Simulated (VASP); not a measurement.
# Co in VASP: settings compared

One crystal, Co, is run at these levels: PBE; tasks: relaxation of cell and atoms, electrostatic potential.

Everything below comes from runs of VASP 6.6.1. Logs are shortened: lines on timing, memory, paths and dates and some standing lists are left out, and cuts for length are marked.

## 1. The crystal as given

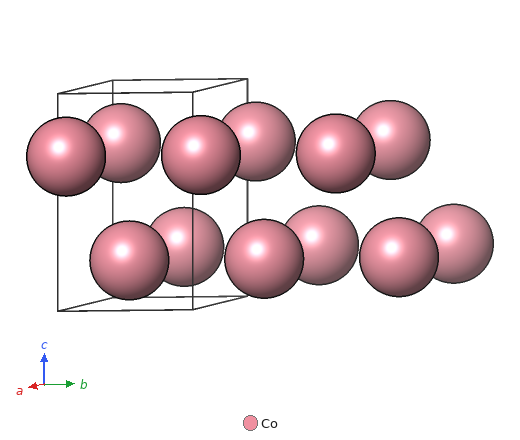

The structure, seen slightly off an axis (cobalt pink).

## 2. Relaxation of cell and atoms, PBE, collinear spin, ferromagnetic start

The input, INCAR:

```
PREC = Accurate ; ENCUT = 230
EDIFF = 1E-6 ; ISMEAR = 1
SIGMA = 0.1 ; LREAL = False
LASPH = True ; NELM = 120
ALGO = Normal ; ISIF = 3
LWAVE = False ; LCHARG = False
ISPIN = 2 ; MAGMOM = 1.8 1.8
LORBIT = 11 ; LMAXMIX = 4
GGA = PE ; IBRION = 2
NSW = 60 ; EDIFFG = -0.005
```

The input, KPOINTS:

```
Automatic mesh
0
Gamma
  20 20 10
```

The input, POSCAR:

```
Co
1.0
    2.4600000000      0.0000000000      0.0000000000
   -1.2300000000      2.1304224900      0.0000000000
    0.0000000000      0.0000000000      3.9700000000
Co
2
Direct
    0.3333333300      0.6666666700      0.2500000000
    0.6666666700      0.3333333300      0.7500000000
```

Potentials or basis: VASP PAW PBE potentials, recommended.

Launch:

```console
$ cat potpaw_PBE.64/Co/POTCAR > POTCAR
$ mpirun -np 1 vasp_std > vasp.out
```

OUTCAR:

```text
PREC = Accurate
   ENCUT = 230
   EDIFF = 1E-6
   ISMEAR = 1
   LREAL = False
   LASPH = True
   NELM = 120
   ISIF = 3
   ISPIN = 2
   LORBIT = 11
   GGA = PE
   IBRION = 2
   NSW = 60
   EDIFFG = -0.005

 ion  position               nearest neighbor table
   1  0.333  0.667  0.250-   2 2.44   2 2.44   2 2.44   2 2.44   2 2.44   2 2.44
   2  0.667  0.333  0.750-   1 2.44   1 2.44   1 2.44   1 2.44   1 2.44   1 2.44

  LATTYP: Found a hexagonal cell.
 ALAT       =     2.4600000000
 C/A-ratio  =     1.6138211382

  Lattice vectors:

 A1 = (   2.4600000000,   0.0000000000,   0.0000000000)
 A2 = (  -1.2300000000,   2.1304224900,   0.0000000000)
 A3 = (   0.0000000000,   0.0000000000,   3.9700000000)

Analysis of symmetry for initial positions (statically):
=====================================================================
 Subroutine PRICEL returns:
 Original cell was already a primitive cell.

 Routine SETGRP: Setting up the symmetry group for a
 hexagonal supercell.

 Subroutine GETGRP returns: Found 24 space group operations
 (whereof 12 operations were pure point group operations)
 out of a pool of 24 trial point group operations.

The static configuration has the point symmetry D_3d.
 The point group associated with its full space group is D_6h.

Analysis of symmetry for dynamics (positions and initial velocities):
=====================================================================
 Subroutine PRICEL returns:
 Original cell was already a primitive cell.

 Routine SETGRP: Setting up the symmetry group for a
 hexagonal supercell.

 Subroutine GETGRP returns: Found 24 space group operations
 (whereof 12 operations were pure point group operations)
 out of a pool of 24 trial point group operations.

The dynamic configuration has the point symmetry D_3d.
 The point group associated with its full space group is D_6h.

Analysis of structural, dynamic, and magnetic symmetry:
=====================================================================
 Subroutine PRICEL returns:
 Original cell was already a primitive cell.

 Routine SETGRP: Setting up the symmetry group for a
 hexagonal supercell.

 Subroutine GETGRP returns: Found 24 space group operations
 (whereof 12 operations were pure point group operations)
 out of a pool of 24 trial point group operations.

The overall configuration has the point symmetry D_3d.
 The point group associated with its full space group is D_6h.

 Subroutine INISYM returns: Found 24 space group operations
 (whereof 12 operations are pure point group operations),
 and found     1 'primitive' translations

----------------------------------------------------------------------------------------

                                     Primitive cell

  volume of cell :      20.8061

  direct lattice vectors                    reciprocal lattice vectors
     2.460000000  0.000000000  0.000000000     0.406504065  0.234695232  0.000000000
    -1.230000000  2.130422490  0.000000000     0.000000000  0.469390463  0.000000000
     0.000000000  0.000000000  3.970000000     0.000000000  0.000000000  0.251889169

  length of vectors
     2.460000000  2.459999997  3.970000000     0.469390463  0.469390463  0.251889169

  position of ions in fractional coordinates (direct lattice)
     0.333333330  0.666666670  0.250000000
     0.666666670  0.333333330  0.750000000

  ion indices of the primitive-cell ions
   primitive index   ion index
                 1           1
                 2           2

----------------------------------------------------------------------------------------

[... 59 lines left out ...]
 SYSTEM =  unknown system
   PREC   = accura    normal or accurate (medium, high low for compatibility)
   ISTART =      0    job   : 0-new  1-cont  2-samecut
   ICHARG =      2    charge: 1-file 2-atom 10-const
   ISPIN  =      2    spin polarized calculation?
   LNONCOLLINEAR =      F non collinear calculations
   LSORBIT =      F    spin-orbit coupling
   LASPH  =      T    aspherical Exc in radial PAW
   ENCUT  =  230.0 eV  16.90 Ry    4.11 a.u.   3.04  3.04  4.91*2*pi/ulx,y,z
   NELM   =    120;   NELMIN=  2; NELMDL= -5     # of ELM steps
   EDIFF  = 0.1E-05   stopping-criterion for ELM
   LREAL  =      F    real-space projection
   EDIFFG = -.5E-02   stopping-criterion for IOM
   NSW    =     60    number of steps for IOM
   IBRION =      2    ionic relax: 0-MD 1-quasi-New 2-CG
   NFREE  =      1    steps in history (QN), initial steepest desc. (CG)
   ISIF   =      3    stress and relaxation
   ISYM   =      2    0-nonsym 1-usesym 2-fastsym
   POTIM  = 0.5000    time-step for ionic-motion
   TEBEG  =    0.0;   TEEND  =   0.0 temperature during run
   PSTRESS=    0.0 pullay stress
   NELECT =      18.0000    total number of electrons
   NUPDOWN=      -1.0000    fix difference up-down
[... 1 line left out ...]
   EFERMI =   0.00;   METHOD = LEGACY
   ISMEAR =     1;   SIGMA  =   0.10  broadening in eV -4-tet -1-fermi 0-gaus
   EFERMI_NEDOS =   21; number of points for ismear=-14 and -15
   IALGO  =     38    algorithm
   IMIX   =      4    mixing-type and parameters
     AMIX     =   0.40;   BMIX     =  1.00
     AMIX_MAG =   1.60;   BMIX_MAG =  1.00
  volume/ion in A,a.u.               =      10.40        70.20
  Fermi-wavevector in a.u.,A,eV,Ry     =   1.559918  2.947818 33.107674  2.433345
  Thomas-Fermi vector in A             =   2.663206
   LORBIT       =     11    0 simple, 1 ext, 2 COOP (PROOUT), +10 PAW based schemes
   GGA     = PE    functional components
   LHFCALC =     F    Hartree Fock is set to
   AEXX    =    0.0000 exact exchange contribution
   IVDW    =     0    specifies the selected vdW correction
   LEPSILON=     F    determine dielectric tensor
   LRPA    =     F    only Hartree local field effects (RPA)
 conjugate gradient relaxation of ions
 spin polarized calculation
 Methfessel and Paxton  Order N= 1 SIGMA  =   0.10
  energy-cutoff  :      230.00
  volume of cell :       20.81
 maximum number of plane-waves:       174
 NGX is ok and might be reduce to    12
   NGX =  5   NGY =  5   NGZ =  9

--------------------------------------- Ionic step        1  -------------------------------------------

 number of electron      17.9999834 magnetization       3.1457819

 Free energy of the ion-electron system (eV)
  ---------------------------------------------------
  [two terms that belong to the potentials are left out]
  Ewald energy   TEWEN  =     -1543.11753385
  -Hartree energ DENC   =      -256.16864351
  -exchange      EXHF   =         0.00000000
  -V(xc)+E(xc)   XCENC  =        33.02571593
  PAW double counting   =      1847.83049113    -1952.18270356
  entropy T*S    EENTRO =        -0.00020572
[... 1 line left out ...]
  Solvation  Ediel_sol  =         0.00000000
  ext. energy  EPLUGINS =         0.00000000
  ---------------------------------------------------
  free energy    TOTEN  =       -13.83240536 eV

  energy without entropy =      -13.83219964  energy(sigma->0) =      -13.83233679

------------------------ aborting loop because EDIFF is reached ----------------------------------------

  FORCE on cell =-STRESS in cart. coord.  units (eV):
  Direction    XX          YY          ZZ          XY          YZ          ZX
  --------------------------------------------------------------------------------------
  [the row that belongs to the potentials is left out]
  Ewald    -517.22721  -517.22721  -508.66419     0.00000     0.00000     0.00000
  Hartree    84.13153    84.13153    87.91954     0.00000    -0.00000    -0.00000
  E(xc)     -92.88975   -92.88968   -92.89271     0.00006     0.00000     0.00000
  Local     -10.44967   -10.45012   -22.32280    -0.00039     0.00000     0.00000
  n-local   -14.75700   -14.89002   -14.68407    -6.40670     1.84897     1.77641
  augment   309.99923   309.99955   309.71602     0.00027     0.00000    -0.00000
  Kinetic   157.80594   154.99281   156.06341     3.84480     0.17000     0.76197
  Fock        0.00000     0.00000     0.00000     0.00000     0.00000     0.00000
  -------------------------------------------------------------------------------------
  Total       -3.4269505     -3.4269505     -3.4317259     -0.0000000     -0.0000000      0.0000000
[... 115 lines left out ...]
--------------------------------------- Ionic step        4  -------------------------------------------

 number of electron      17.9999964 magnetization       3.0776017

 Free energy of the ion-electron system (eV)
  ---------------------------------------------------
  [two terms that belong to the potentials are left out]
  Ewald energy   TEWEN  =     -1571.54849328
  -Hartree energ DENC   =      -244.82492999
  -exchange      EXHF   =         0.00000000
  -V(xc)+E(xc)   XCENC  =        33.35398471
  PAW double counting   =      1919.37257925    -2024.96493901
  entropy T*S    EENTRO =        -0.00044621
[... 1 line left out ...]
  Solvation  Ediel_sol  =         0.00000000
  ext. energy  EPLUGINS =         0.00000000
  ---------------------------------------------------
  free energy    TOTEN  =       -13.92519365 eV

  energy without entropy =      -13.92474744  energy(sigma->0) =      -13.92504492

 E-fermi :  11.6132     XC(G=0): -13.9768

 val. band max:       11.6116859172   @ k =   0.2000   0.0000   0.2000
 cond. band min:      11.6141407126   @ k =   0.3500   0.3000   0.4000
[... 1 line left out ...]
 Fermi energy:        11.6131844797

 spin component 1

[... 432 lines left out ...]
 [... further k-points ...]

 spin component 2

[... 432 lines left out ...]
 [... further k-points ...]

------------------------ aborting loop because EDIFF is reached ----------------------------------------

  FORCE on cell =-STRESS in cart. coord.  units (eV):
  Direction    XX          YY          ZZ          XY          YZ          ZX
  --------------------------------------------------------------------------------------
  [the row that belongs to the potentials is left out]
  Ewald    -526.76221  -526.76221  -518.02517     0.00000     0.00000    -0.00000
  Hartree    80.34926    80.34926    84.12800     0.00000    -0.00000    -0.00000
  E(xc)     -93.30214   -93.30209   -93.30779     0.00005     0.00000     0.00000
  Local      -2.11621    -2.11667   -14.16843    -0.00040     0.00000     0.00000
  n-local   -10.50273   -10.71856   -10.45365    -6.94981     1.89754     1.83356
  augment   309.52223   309.52257   309.25263     0.00029    -0.00000    -0.00000
  Kinetic   158.35570   155.45505   156.56406     3.87081     0.15929     0.72005
  Fock        0.00000     0.00000     0.00000     0.00000     0.00000     0.00000
  -------------------------------------------------------------------------------------
[... 20 lines left out ...]
  FREE ENERGIE OF THE ION-ELECTRON SYSTEM (eV)
  ---------------------------------------------------
  free  energy   TOTEN  =       -13.9251936510 eV

  energy  without entropy=      -13.9247474444  energy(sigma->0) =      -13.92504492

 reached required accuracy - stopping structural energy minimisation

 total charge

# of ion       s       p       d       tot
------------------------------------------
    1        0.528   0.607   7.385   8.521
    2        0.528   0.607   7.385   8.521
--------------------------------------------------
tot          1.057   1.214  14.770  17.041

 magnetization (x)

# of ion       s       p       d       tot
------------------------------------------
    1       -0.016  -0.055   1.616   1.546
    2       -0.016  -0.055   1.616   1.546
--------------------------------------------------
tot         -0.031  -0.110   3.233   3.091
```

Run time: 91 s. Hardware: 1 thread of Intel Xeon Platinum 8375C at 2.90GHz (Ice Lake), shared host; peak memory 0.16 GiB.

Results:

```yaml
Free_energy: -13.9252 eV
Relaxed_volume: 9.85 Å³/atom
Relaxed_cell: a = 2.416 Å, b = 2.416 Å, c = 3.898 Å, α = 90.00°, β = 90.00°, γ = 120.00°
Space_group_after_relaxing: P6_3/mmc (No. 194)
Energy_gained_by_relaxing: 46.4 meV/atom
Ionic_steps: 4
Pressure_after_relaxing: 0.0 GPa
Net_moment: 3.08 μB per cell
Site_moments: Co +1.55 μB
Valence_electrons_inside_the_program's_atomic_spheres: Co 8.52
```

Step by step:
| step | energy change (eV) | largest force (eV/Å) | pressure (GPa) | volume (Å³) |
| --- | --- | --- | --- | --- |
| 1 | 0.0000 | 0.0000 | -26.40 | 20.81 |
| 2 | 1.1401 | 0.0000 | 117.59 | 16.06 |
| 3 | -0.0921 | 0.0000 | -2.39 | 19.79 |
| 4 | -0.0928 | 0.0000 | 0.04 | 19.70 |

Final structure:
```
Co
1.0
     2.41552    0.00000    0.00000
    -1.20776    2.09190    0.00000
     0.00000    0.00000    3.89811
Co
2
Direct
  0.33333 0.66667 0.25000
  0.66667 0.33333 0.75000
```

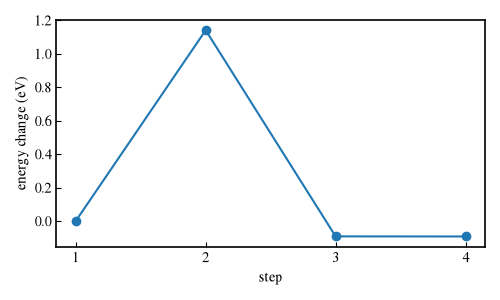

Energy along the run.

PBE usually gives volumes a little too large and moduli too small.

## 3. Electrostatic potential, PBE, collinear spin, ferromagnetic start

The input, INCAR:

```
SYSTEM = Co
PREC = Accurate
ENCUT = 230
EDIFF = 1E-6
ISMEAR = 1
SIGMA = 0.1
LREAL = .False.
LASPH = .True.
NELM = 150
ALGO = Normal
ISIF = 2
LWAVE = .False.
LCHARG = .True.
ISPIN = 2
MAGMOM = 1.8 1.8
LORBIT = 11
LMAXMIX = 4
GGA = PE
LVHAR = .True.
```

The input, KPOINTS:

```
regular mesh
0
Gamma
  20 20 10
  0 0 0
```

The input, POSCAR:

```
Co                                      
1.0
    2.4155164547     -0.0000000000      0.0000000000
   -1.2077582274      2.0918986099      0.0000000000
    0.0000000000     -0.0000000000      3.8981114774
  Co            
     2
Direct
     0.3333333300000021    0.6666666699999979    0.2500000000000000
     0.6666666699999979    0.3333333300000021    0.7500000000000000
```

Potentials or basis: VASP PAW PBE potentials, recommended.

Launch:

```console
$ cat potpaw_PBE.64/Co/POTCAR > POTCAR
$ mpirun -np 1 vasp_std > vasp.out
```

OUTCAR:

```text
SYSTEM = Co
   PREC = Accurate
   ENCUT = 230
   EDIFF = 1E-6
   ISMEAR = 1
   LREAL = .False.
   LASPH = .True.
   NELM = 150
   ISIF = 2
   ISPIN = 2
   LORBIT = 11
   GGA = PE

 ion  position               nearest neighbor table
   1  0.333  0.667  0.250-   2 2.40   2 2.40   2 2.40   2 2.40   2 2.40   2 2.40
   2  0.667  0.333  0.750-   1 2.40   1 2.40   1 2.40   1 2.40   1 2.40   1 2.40

  LATTYP: Found a hexagonal cell.
 ALAT       =     2.4155164547
 C/A-ratio  =     1.6137797239

  Lattice vectors:

 A1 = (   2.4155164547,   0.0000000000,   0.0000000000)
 A2 = (  -1.2077582274,   2.0918986099,   0.0000000000)
 A3 = (   0.0000000000,   0.0000000000,   3.8981114774)

[... 239 lines left out ...]
  energy-cutoff  :      230.00
  volume of cell :       19.70
      direct lattice vectors                 reciprocal lattice vectors
     2.415516455  0.000000000  0.000000000     0.413990142  0.239017320  0.000000000
    -1.207758227  2.091898610  0.000000000     0.000000000  0.478034641  0.000000000
     0.000000000  0.000000000  3.898111477     0.000000000  0.000000000  0.256534480

 POSITION                                       TOTAL-FORCE (eV/Angst)
 -----------------------------------------------------------------------------------
     -0.00000      1.39460      0.97453         0.000000     -0.000000      0.000000
      1.20776      0.69730      2.92358        -0.000000      0.000000      0.000000
 -----------------------------------------------------------------------------------
    total drift:                                0.000000     -0.000000     -0.000000

  FREE ENERGIE OF THE ION-ELECTRON SYSTEM (eV)
  ---------------------------------------------------
  free  energy   TOTEN  =       -13.7378181732 eV

  energy  without entropy=      -13.7374312619  energy(sigma->0) =      -13.73768920

 total charge

# of ion       s       p       d       tot
------------------------------------------
    1        0.527   0.607   7.407   8.541
    2        0.527   0.607   7.407   8.541
--------------------------------------------------
tot          1.055   1.215  14.814  17.083

 magnetization (x)

# of ion       s       p       d       tot
------------------------------------------
    1       -0.015  -0.055   1.617   1.547
    2       -0.015  -0.055   1.617   1.547
--------------------------------------------------
tot         -0.031  -0.109   3.234   3.094
```

stdout:

```text
POSCAR found type information on POSCAR Co
 POSCAR found :  1 types and       2 ions
 scaLAPACK will be used
 LDA part: xc-table for (Slater+PW92), standard interpolation
 POSCAR, INCAR and KPOINTS ok, starting setup
 FFT: planning ... GRIDC
 FFT: planning ... GRID_SOFT
 FFT: planning ... GRID
 WAVECAR not read
 entering main loop
```

It took 31 s on 1 thread of Intel Xeon Platinum 8375C at 2.90GHz (Ice Lake), shared host; peak memory 0.14 GiB.

Results:

* Free energy: -13.7378 eV
* Pressure: -11.7 GPa
* Net moment: 3.08 μB per cell
* Site moments: Co +1.55 μB
* Valence electrons inside the program's atomic spheres: Co 8.54

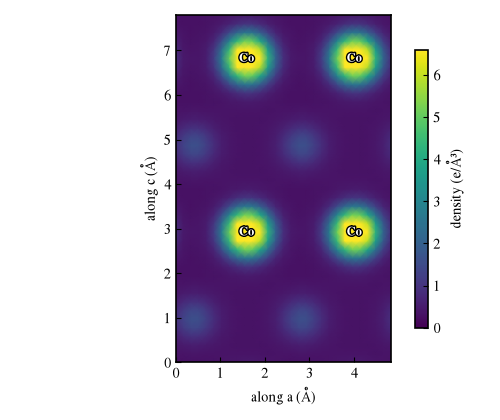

Electron density as the program wrote it (valence pseudo-density with compensation charges) in the ac plane at y = 0.333 (fractional), which holds Co.

A closer look at the VASP input:

A setting needs another look in the VASP runs behind these results. With these potentials the plane-wave cutoff is too low for an accurate stress. An incomplete basis shows most in the stress, where it acts as a false pressure (Pulay stress), and so also in a relaxed cell. The usual choice for stresses is about 1.3 times the largest ENMAX.

The runs in the next table were repeated with the change shown and all else as before.

| run | change | quantity | first run | second run |
| --- | --- | --- | --- | --- |
| Co, PBE, 20×20×10 mesh | ENCUT 230 → 360 | pressure (GPa) | -11.67 | 24.52 |
| Co, PBE, 20×20×10 mesh, relaxed cell | ENCUT 230 → 360 | relaxed volume per atom (Å³) | 9.85 | 10.79 |

As far as this setting goes, the second runs' values are the better ones. The other settings and the input cells are as before, and weren't tested. What the text above works out from the first values needs another look.

All runs used VASP 6.6.1, the later ones in a build with local bug fixes that don't change this comparison. The second runs took 31 s to 126 s each on one core of an Intel Xeon, on a shared host.
